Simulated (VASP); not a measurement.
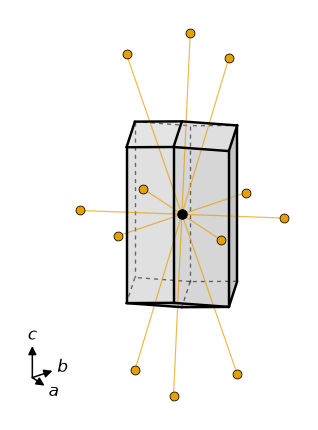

For SiC₃, coordinates from a relaxation with VASP Kohn-Sham DFT of a periodic cell, LDA, VASP PAW LDA potentials, recommended (VASP); the starting structure was generated, so it need not be a known form of this composition: the Wigner–Seitz cell of the crystal's lattice, with lines to the lattice points that define its faces. The drawing is computed from the coordinates (standard cell, symmetry found to 0.002 Å).

a = 2.763 Å, b = 2.763 Å, c = 13.790 Å, α = 90.00°, β = 90.00°, γ = 120.00°; lattice centring R.

Describe the polyhedron.

A rhombic dodecahedron: 12 faces (12 with 4 edges), 24 edges, 14 vertices. Its volume is that of the primitive cell, 30.4 Å³.

Which lattice vectors do the faces bisect?

```csv
example,length (Å),faces,edges of each,area (Å²)
a + b,2.76,6,4,6.9
2/3 a + 1/3 b + 1/3 c,4.87,6,4,2.3
```

Timing: the LDA cell relaxation behind this (4 atoms in its input) took 18 s of wall time on one MPI rank of Intel Xeon Platinum 8259CL (Skylake/Cascade Lake). The command was `mpirun -np 1 vasp_std > vasp.out`. The host was shared with other jobs, which can slow a run.

Checking the settings:

A setting needs another look in the VASP run above. ENCUT = 300 eV lies below the default cutoff (ENMAX) of the C potential. An incomplete basis shows most in the stress, where it acts as a false pressure (Pulay stress), and so also in a relaxed cell. The usual choice for stresses is about 1.3 times the largest ENMAX.

So the calculation was run again with this line in the INCAR, all else as before:

```
ENCUT = 520
```

|  | first run | second run |
| --- | --- | --- |
| relaxed volume per atom (Å³) | 7.60 | 7.90 |
| relaxed length of the first cell vector (Å) | 2.763 | 2.804 |
| relaxed length of the third cell vector (Å) | 4.866 | 4.917 |
| gap on the k mesh (eV) | 1.32 | 1.44 |

With the change the relaxed volume per atom grows by 0.30 Å³ (3.9 %) and the gap rises by 0.12 eV. As far as this setting goes, the second run's values are the better ones. The other settings and the input cell are as before, and weren't tested. The table's cell vectors are those of the input file, which needn't be the axes named or drawn above.

Both runs used VASP 6.6.1, the later one in a build with local bug fixes that don't change this comparison. The second took 23 s on one core of an Intel Xeon 6975P-C, on a shared host.
